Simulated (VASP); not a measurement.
# A VASP study of TePb (optB86b-vdW): structure first, properties next, part 5 of 5

What structure and properties does optB86b-vdW give TePb, and how near are they to the measured ones? Left out of this account: 1 further run (relaxation: it shows nothing beyond the runs told). The start is a cell from a database of measured crystal structures.

VASP 6.6.1; optB86b-vdW; plane waves and PAW (Te, Pb_d).

Still holding for the runs below: Spin-orbit coupling is off here; with elements this heavy it splits and shifts levels by tenths of an eV or more.

So far, gap on the k-mesh (eV): step 2 (relaxing cell and atoms (optB86b-vdW)) 1.04; step 6 (density of states (optB86b-vdW)) 0.887. The relaxed cell has a = 6.502 Å (conventional setting).

## (9) Independent-particle dielectric function (optB86b-vdW)

LOPTICS sums transitions from filled to empty bands. The mesh is finer than in the run before. NBANDS is raised for it.

INCAR

```
SYSTEM = TePb
PREC = Accurate
ENCUT = 400
EDIFF = 1E-06
NELM = 100
ISMEAR = 0
SIGMA = 0.05
LREAL = .FALSE.
ALGO = Normal
GGA = MK
AGGAC = 0
LUSE_VDW = .TRUE.
PARAM1 = 0.1234
PARAM2 = 1
LASPH = .TRUE.
NBANDS = 26
LORBIT = 11
LWAVE = .FALSE.
LCHARG = .FALSE.
KPAR = 2
LOPTICS = .TRUE.
NEDOS = 1500
CSHIFT = 0.1
```

POSCAR

```
TePb
1.0
    0.0000000000      3.2511734240      3.2511734240
    3.2511734240      0.0000000000      3.2511734240
    3.2511734240      3.2511734240      0.0000000000
Te Pb
1 1
Direct
    0.5000000000      0.5000000000      0.5000000000
    0.0000000000      0.0000000000      0.0000000000
```

KPOINTS

```
Automatic mesh
0
Gamma
11 11 11
0 0 0
```

The projector-augmented-wave data sets are Te and Pb_d (PBE family, release 64).

Command:

```sh
$ mpirun -np 2 vasp_std
```

The program printed:

```text
[... set-up lines as in an earlier step ...]
 entering main loop
       N       E                     dE             d eps       ncg     rms          rms(c)
DAV:   1     0.157569701168E+03    0.15757E+03   -0.71450E+03  2928   0.606E+02
DAV:   2     0.922302284454E+01   -0.14835E+03   -0.13911E+03  3126   0.203E+02
DAV:   3    -0.236808919558E+01   -0.11591E+02   -0.11490E+02  3686   0.623E+01
DAV:   4    -0.269711236451E+01   -0.32902E+00   -0.32874E+00  3678   0.109E+01
DAV:   5    -0.271180072367E+01   -0.14688E-01   -0.14687E-01  4128   0.228E+00    0.312E+00
DAV:   6    -0.257971477256E+01    0.13209E+00   -0.21729E-01  4506   0.241E+00    0.182E+00
DAV:   7    -0.257718889520E+01    0.25259E-02   -0.66865E-02  3908   0.864E-01    0.885E-01
DAV:   8    -0.257970554937E+01   -0.25167E-02   -0.86033E-03  3614   0.679E-01    0.185E-01
DAV:   9    -0.257940340718E+01    0.30214E-03   -0.12421E-03  4244   0.279E-01    0.716E-02
DAV:  10    -0.257945543553E+01   -0.52028E-04   -0.12971E-04  3412   0.505E-02    0.231E-02
DAV:  11    -0.257946111981E+01   -0.56843E-05   -0.37373E-05  3770   0.349E-02    0.135E-02
DAV:  12    -0.257946064468E+01    0.47512E-06   -0.34622E-06  3376   0.667E-03
   1 F= -.25794606E+01 E0= -.25794606E+01  d E =-.385633E-11
 optical routines
 imaginary and real dielectric function
 recalculating local potential from charge density
 direction            1
 direction            2
 direction            3
```

The job ended after 1.7 min (2 MPI ranks of Intel Xeon Platinum 8488C (Sapphire Rapids), shared host; peak memory 0.87 GiB; 2.9 min of CPU time).

From OUTCAR (step 9):

```text
   k-points           NKPTS =     56   k-points in BZ     NKDIM =     56   number of bands    NBANDS=     26

   NELECT =      20.0000    total number of electrons

 E-fermi :   5.4386

 k-point     2 :       0.0909    0.0000    0.0000
  band No.  band energies     occupation
    ...
      6      -6.5200      2.00000
      7      -0.6437      2.00000
      8       4.0413      2.00000
      9       4.0413      2.00000
     10       4.1427      2.00000
     11       8.8514      0.00000
     12       8.9673      0.00000
     13       8.9673      0.00000
     14      11.0436      0.00000
     15      11.3199      0.00000
    ...

  Total        0.0048473      0.0048473      0.0048473     -0.0000000      0.0000000     -0.0000000
  in kB        0.1129950      0.1129950      0.1129950     -0.0000000      0.0000000     -0.0000000
  external PRESSURE =       0.1129950 kB  Pullay stress =       0.0000000 kB

 POSITION                                       TOTAL-FORCE (eV/Angst)
 -----------------------------------------------------------------------------------
      3.25117      3.25117      3.25117         0.000000      0.000000      0.000000
      0.00000      0.00000      0.00000         0.000000      0.000000     -0.000000
 -----------------------------------------------------------------------------------
    total drift:                               -0.000000      0.000000      0.000000

  FREE ENERGIE OF THE ION-ELECTRON SYSTEM (eV)
  ---------------------------------------------------
  free  energy   TOTEN  =        -2.5794606447 eV

  energy  without entropy=       -2.5794606447  energy(sigma->0) =       -2.57946064

Total vdW correction in eV:      3.7715523

Total vdW correction in eV:      3.7715523

 plasma frequency squared (from intraband transitions) (eV^2)
  --------------------------------------------------------------------------------------
       0.000      -0.000       0.000
      -0.000       0.000      -0.000
       0.000       0.000       0.000

[... 9 parts as in an earlier step ...]

[... 7 further parts left out ...]
```

These are independent-particle spectra without excitons or local fields, and fine structure depends on the mesh and on CSHIFT.

This step gave:

* bands: 26
* irreducible k-points: 56
* Fermi energy: 5.439 eV
* pressure: 0.01130 GPa
* gap on the k-mesh: 0.8869 eV
* least direct gap on the k-mesh: 0.8869 eV

The imaginary dielectric function, xx has structure finer than the step of the table below, so its rows give means over 2 eV, whole bins alone (the curve runs from 0 to 25.0 eV). Peaks (eV: height): 1.9: 79.7.

Table of imaginary dielectric function, xx by photon energy; means over each step:

| photon energy (eV) | imaginary dielectric function, xx |
| --- | --- |
| 2 | 34.7 |
| 4 | 4.79 |
| 6 | 3.76 |
| 8 | 2.57 |
| 10 | 1.51 |
| 12 | 0.736 |
| 14 | 0.427 |
| 16 | 0.257 |
| 18 | 0.351 |
| 20 | 0.342 |
| 22 | 0.192 |

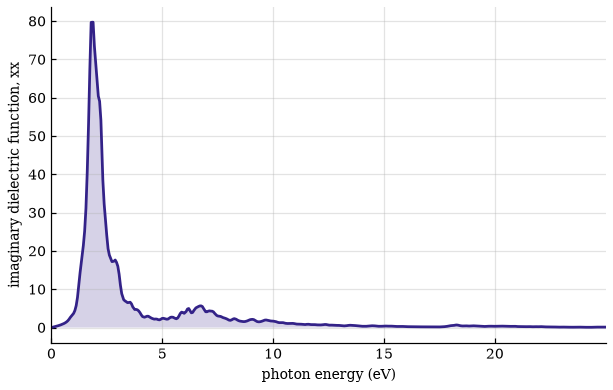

Imaginary dielectric function, xx, plotted against photon energy.

The real dielectric function, xx by photon energy:

| photon energy (eV) | real dielectric function, xx |
| --- | --- |
| 0.0 | 28.5 |
| 2.5 | -23.5 |
| 5.0 | -1.74 |
| 7.5 | -2.55 |
| 10.0 | -1.26 |
| 12.5 | -0.564 |
| 15.0 | 0.0332 |
| 17.5 | 0.492 |
| 20.0 | 0.422 |
| 22.5 | 0.427 |

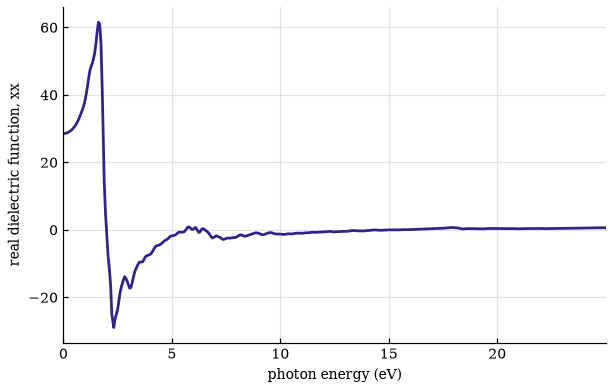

Real dielectric function, xx, plotted against photon energy.

Its static limit, 28.5, stands beside 27.0 from the response with local fields; with so small a gap neither is converged in the mesh. This mesh misses the point of the least direct gap (0.77 eV in the band run), so the true onset lies lower. The mean of ε2 over directions passes 5 % of its top at 1.06 eV, against a least direct gap of 0.89 eV on this mesh, so absorption sets in close to the direct gap.

## (10) Outcome

```yaml
relaxed_volume: 34.37 Å³/atom
relaxed_conventional_cell_a_b_c: 6.502, 6.502, 6.502 Å
space_group_after_relaxing_within_0p02_a: Fm-3m (No. 225)
band_gap: 0.773 eV, direct
gap_among_the_points_of_the_dos_mesh_alone_an_upper_bound: 0.887 eV
highest_zone_centre_mode: 42.3 cm⁻¹
strongest_peak_of_eps_2_mean_over_directions: 1.88 eV
eps_1_at_zero_frequency_no_local_fields_mean: 28.5
```

In words: With optB86b-vdW, TePb relaxes to 34.37 Å³/atom in space group Fm-3m (held by the symmetry of the run) and has a direct gap of 0.773 eV. Against the listed cell the volume lies +1.9 %. Band structure (optB86b-vdW): The path shows a direct gap of 0.77 eV (valence top at L, conduction bottom at L). Vibrations at Γ (optB86b-vdW): The highest mode in this list at Γ, 42.3 cm⁻¹, has its largest share on Te (61 % of the kinetic energy). Response to an electric field (optB86b-vdW): The electronic dielectric tensor with local fields is isotropic, 26.98. Response to an electric field (optB86b-vdW): Mean Born effective charge: Te1 -5.72, Pb2 5.72 e. Spin-orbit coupling is left out, and with elements this heavy it would split and shift bands near the edges, and it can change the kind of a small gap. Modes at Γ alone can't show that the crystal is stable at other wave vectors, and the LO-TO splitting is not included. No search among competing phases was made, and a listed structure need not be the one stable at ambient conditions. All values are for a static lattice at zero temperature.

Calculation against experiment:

```
                         quantity  measured     optB86b-vdW
           lattice constant a (Å)    6.4397  6.502 (+1.0 %)
infrared mode, TO at Gamma (cm⁻¹)        18   42 (+134.8 %)
```

Measured values from arxiv:1709.02863 (2017) and arxiv:0808.3152 (2008).

Verdict: The lattice constant a is off by +1.0 %: fair agreement. The infrared mode is off by +134.8 %: a clear miss. The grades are ours: good and fair within 0.7 and 1.5 % for the lattice constant a and 3 and 7 % for the infrared mode. Zero-point motion and thermal expansion (measured at up to 125 K) are not in the computed lattice constants and infrared mode. As a rule both would widen the computed cell, so the excess over experiment is if anything larger than shown.

## A check: the field's strength, and how tightly its response was converged

The run discussed here is from an earlier part, so its input isn't shown above.

The log of the dielectric run of TePb at optB86b-vdW has this warning:

```text
 -----------------------------------------------------------------------------
|                                                                             |
|           W    W    AA    RRRRR   N    N  II  N    N   GGGG   !!!           |
|           W    W   A  A   R    R  NN   N  II  NN   N  G    G  !!!           |
|           W    W  A    A  R    R  N N  N  II  N N  N  G       !!!           |
|           W WW W  AAAAAA  RRRRR   N  N N  II  N  N N  G  GGG   !            |
|           WW  WW  A    A  R   R   N   NN  II  N   NN  G    G                |
|           W    W  A    A  R    R  N    N  II  N    N   GGGG   !!!           |
|                                                                             |
|     One or more components of EFIELD_PEAD are too large for comfort. In     |
|     all probability, you are too near to the onset of Zener tunneling.      |
|                                                                             |
|          e |E dot A_1| =  0.00000 > 1/10, E_g/N_1 =  0.01286                |
|          e |E dot A_2| =  0.03251 > 1/10, E_g/N_2 =  0.01286                |
|          e |E dot A_3| =  0.03251 > 1/10, E_g/N_3 =  0.01286                |
|                                                                             |
|     Possible SOLUTIONS:                                                     |
|      ) Choose a smaller electric field.                                     |
|      ) Use a less dense grid of k-points.                                   |
|                                                                             |
 -----------------------------------------------------------------------------
```

A finite field only has a stable state while its potential drop over the cells that the k mesh samples stays well below the gap. This field is past VASP's margin for that.

The rerun applies a weaker field. A weak field changes the energy so little that EDIFF has to be far tighter too. Changes to INCAR:

```diff
-EDIFF = 1E-07
+EDIFF = 1E-11
-NELM = 100
+NELM = 500
+EFIELD_PEAD = 0.001 0.001 0.001
```

The runs side by side:

| run | field (eV/Å) | ε∞ xx | Born charge xx of the first Te (e) | Born charge xx of the first Pb (e) | wall time |
| --- | --- | --- | --- | --- | --- |
| first run | 0.01 | 26.976 | -5.719 | 5.719 | 29 min |
| tighter thresholds | 0.01 | 27.085 | -5.686 | 5.686 | 48 min |
| test | 0.002 | 27.030 | -5.689 | 5.689 | 32 min |
| rerun | 0.001 | 27.024 | -5.690 | 5.690 | 27 min |

The last two rows agree within 0.006 in ε∞ and 0.002 e, so these results are converged in this setting to about that. The warning on the field is gone from the rerun's log. The first run was on 2 MPI ranks of Intel Xeon Platinum 8488C (Sapphire Rapids), shared host. The new runs used another build of VASP 6.6.1, on 8 MPI ranks of AMD EPYC (Zen 3) in a virtual machine, shared host.

The Born charge xx of the first Te goes from -5.719 to -5.690 e (-0.5 %) and the Born charge xx of the first Pb goes from 5.719 to 5.690 e (-0.5 %). The second row already has most of that change, so it comes mainly from how the first run was converged. The other numbers above are still those of the first settings.

[Lines on the potential files, build, host, timing and source positions are cut from VASP's logs without a mark.]

[Logs are printed without paths, hosts, clocks, repeated set-up lines and the standing remarks that a program may print on its own settings, such as how far it seeks lower states.]

[Hosts, paths, dates, database ids (printed as entryN), source tags and the programs' standing remarks are cut or masked in the printed files.]

[A measured line is paired with the nearest computed mode of its activity, which favours agreement.]

[In band tables of VASP the shares of atoms and orbitals are scaled to a sum of 1 inside the atoms' spheres.]
